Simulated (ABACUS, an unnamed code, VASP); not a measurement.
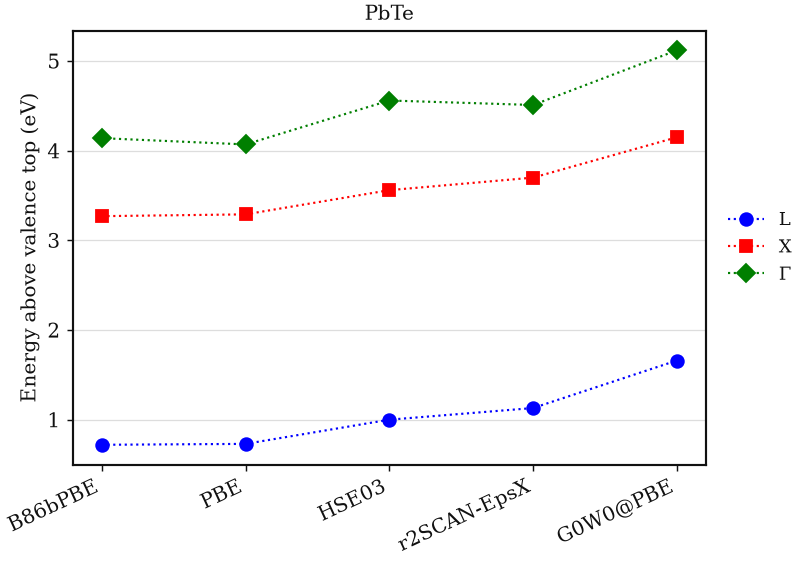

Lowest conduction level at each named k point, counted from the valence-band top at L, by several methods on one cell of rocksalt PbTe, space group Fm-3m, 2 atoms in the primitive cell; cubic a = 6.462 Å. All runs are without spin-orbit coupling and carry no moments.

How do the methods rank at L?

Answer. From low to high: B86bPBE 0.72, PBE 0.73, HSE03 1.00, r2SCAN-EpsX 1.13, G0W0@PBE 1.66 eV. Too close to rank are B86bPBE against PBE (different programs, potentials, meshes and cutoffs) and HSE03 against r2SCAN-EpsX (different programs, potentials, meshes and cutoffs).

Do the methods agree on which of these conduction levels is lowest?

Answer. Yes: all put it at L.

| method | program | L (eV) | X (eV) | Γ (eV) |
| --- | --- | --- | --- | --- |
| B86bPBE | ABACUS | 0.72 | 3.27 | 4.14 |
| PBE | unnamed code | 0.73 | 3.29 | 4.07 |
| HSE03 | unnamed code | 1.00 | 3.56 | 4.56 |
| r2SCAN-EpsX | VASP | 1.13 | 3.70 | 4.51 |
| G0W0@PBE | VASP | 1.66 | 4.15 | 5.12 |

Settings. B86bPBE: GBRV ultrasoft 1.5 PBE, 6×6×6 k mesh, 544 eV cutoff, Fermi-Dirac smearing of 0.05 eV (ABACUS 3.10.1). PBE: unnamed-code PAW, 10×10×10 k mesh, 420 eV cutoff, Fermi-Dirac smearing of 0.05 eV (unnamed code). HSE03: unnamed-code PAW, 4×4×4 k mesh, 420 eV cutoff, Fermi-Dirac smearing of 0.05 eV (unnamed code). r2SCAN-EpsX: a hybrid whose share of exact exchange is set to 1/ε∞, VASP PAW PBE potentials, release 64 (Pb_d, Te), 6×6×6 k mesh, 520 eV cutoff, Gaussian smearing of 0.02 eV (VASP 6.6.1). G0W0@PBE: PBE, VASP PAW PBE potentials, release 64 (Pb_d_GW, Te_GW), 4×4×4 k mesh, 450 eV cutoff, Gaussian smearing of 0.01 eV (VASP 6.6.1), G0W0 with GW iterations 1, cutoff of the response function 130 eV, frequency points 50 and empty bands 227.

These are five of the 52 methods that were run on this cell. The runs come from different programs and meshes, which adds differences of its own. Spin-orbit coupling is left out, which matters for Pb and Te. HSE03 and r2SCAN-EpsX: the PAW data sets were made with another functional. B86bPBE: the potentials were made for another functional. HSE03: the k mesh is coarse, so the values aren't converged, least of all with exact exchange. G0W0@PBE: the k mesh is coarse, so the values aren't converged. G0W0@PBE: screening cutoff and mesh are small and nothing is extrapolated, so the quasiparticle values aren't converged. The GW values are at finite bands, cutoffs and mesh, short of the basis limit.

Run times: PBE single point in the unnamed code, 1.8 s on 2 threads; HSE03 band structure in the unnamed code, 2.1 min on 2 threads. The hosts were shared with other jobs. The unnamed code was a development build.

A second look at the settings:

There is a warning in the output of one of the VASP runs behind these results (TePb, GW on PBE, 4×4×4 mesh):

```
Automatic setting of frequency mesh for GW failed. Frequency mesh
properly not suitable for determining QP energies. Consider
increasing number of kpoints.
```

The frequency grid, with NOMEGA = 50 and OMEGAMAX left to VASP, is too coarse for a Kohn–Sham gap of 0.73 eV. The warning speaks of k-points, but it appears when OMEGAMAX/NOMEGA is more than about half the Kohn–Sham gap, and a denser frequency grid ends it on the same k mesh.

The run was repeated with these lines in the INCAR, all else as before:

```
NOMEGA = 96
OMEGAMAX = 30
```

The warning no longer appears. A third run, with NOMEGA = 192, tests whether that is enough.

|  | first run | second run | third run |
| --- | --- | --- | --- |
| quasiparticle gap (eV) | 1.66 | 1.08 | 1.06 |

The coarse grid made the gap 0.58 eV wider than the second run's. Refining further moves it by only 0.02 eV, so about 1.06 eV is the value to keep from these settings. The k mesh, the bands and the response cutoff are unchanged, so this says nothing about their convergence.

All runs used VASP 6.6.1, the later ones in a build with local bug fixes that don't change this comparison.

Command lines:

- ABACUS: `OMP_NUM_THREADS=1 mpirun -np 4 abacus > log`
- unnamed code (one of its runs): `dft run input.yaml --threads 2 --pin off --max-ram 5120MiB --backend cpu --events-out ev --progress --plain --runs-dir out`
- VASP (one of its runs): `mpirun -np 4 vasp_std > vasp.out`
